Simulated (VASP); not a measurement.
```
Zn O
1.0
     3.24931    0.00000    0.00000
     0.00000    5.20571    0.00000
     0.00000    0.00000   17.19393
Zn O
10 10
Direct
  0.00000 0.50000 0.14540
  0.50000 0.00000 0.19995
  0.50000 0.50000 0.30906
  0.00000 0.00000 0.36362
  0.00000 0.50000 0.47272
  0.50000 0.00000 0.52728
  0.50000 0.50000 0.63638
  0.00000 0.00000 0.69094
  0.00000 0.50000 0.80005
  0.50000 0.00000 0.85460
  0.50000 0.37901 0.19995
  0.00000 0.87901 0.14540
  0.00000 0.37901 0.36362
  0.50000 0.87901 0.30906
  0.50000 0.37901 0.52728
  0.00000 0.87901 0.47272
  0.00000 0.37901 0.69094
  0.50000 0.87901 0.63638
  0.50000 0.37901 0.85460
  0.00000 0.87901 0.80005
```

Not relaxed (largest force component 1.8 eV/Å); computed pressure about −2 GPa in this cell.

Method: Kohn-Sham DFT of a periodic cell, PBEsol, VASP PAW PBE potentials, recommended (VASP 6.6.1).

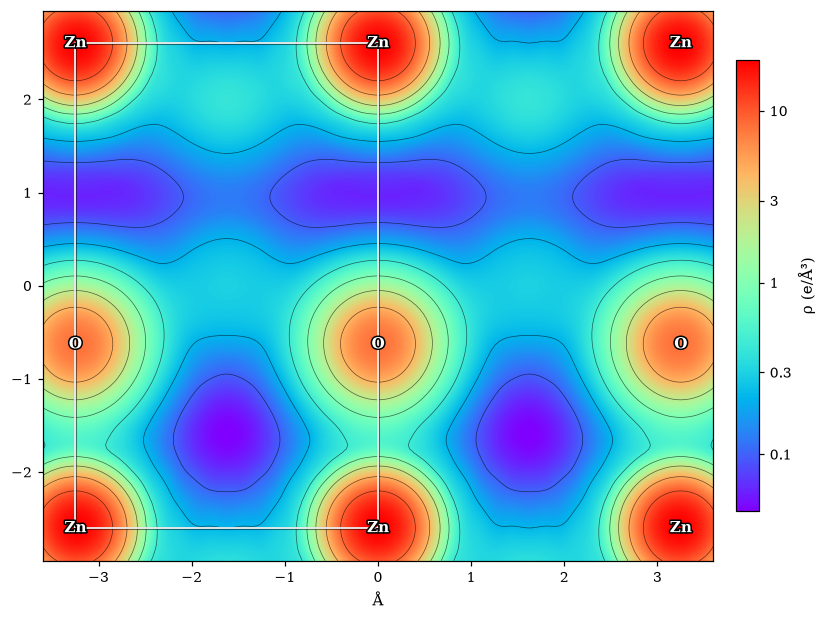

ZnO (slab). Valence charge density (pseudo) on the (001) plane of the calculation cell.

In a PAW calculation such maps are meaningful between the atoms, not at the nuclei.

Q: What does the map show?

A: Atoms in the plane: Zn and O. Atoms just off the plane (Zn, 0.9 Å away and O, 0.9 Å away) can leave unmarked features too. Zn–O (1.97 Å): ρ at the midpoint is about 0.58 e/Å³. Between the atoms the lowest density in this plane is 0.05 e/Å³.

Q: Does the calculation make it a metal, or give it a gap?

A: It is gapped, with a Kohn–Sham gap of 0.36 eV on the k-point mesh, an upper bound to the gap of this method.

The VASP run behind this took 2.9 min (wall time) on 8 MPI ranks of Intel Xeon Platinum 8488C (Sapphire Rapids). The command was `mpirun -np 8 vasp_std > vasp.out`. The host was shared, so the time is rough.

Follow-up:

The output of the VASP run above holds a warning:

```
The minimum charge density times volume of the cell along the axis
of the dipole correction is larger 1E-1, which could mean that your
workfunction is not accurate as there is no field free region in
your cell. Please consider either increasing the size of your cell
along the dipole correction (vacuum dimension) or perhaps
increasing the precision of your calculation.
```

The vacuum is too thin. The density hasn't died away where the dipole correction puts its step in the potential, so the correction isn't reliable.

The run was repeated with 8 Å more vacuum around the slab, and nothing else changed.

The warning no longer appears.

|  | first run | second run |
| --- | --- | --- |
| gap on the k mesh (eV) | 0.36 | 0.44 |
| largest force on an atom (eV/Å) | 1.804 | 1.842 |

With the change the gap rises by 0.08 eV and the largest force rises by 0.038 eV/Å. As far as this setting goes, the second run's values are the better ones. The other settings are as before, and weren't tested. A separate warning, that VASP found no points to average the vacuum level over, does appear in the second run's output, so the level should be checked against the potential.

Both runs used VASP 6.6.1, the later one in a build with local bug fixes that don't change this comparison. The second took 21 min on one core of an Intel Xeon 6975P-C, on a shared host.
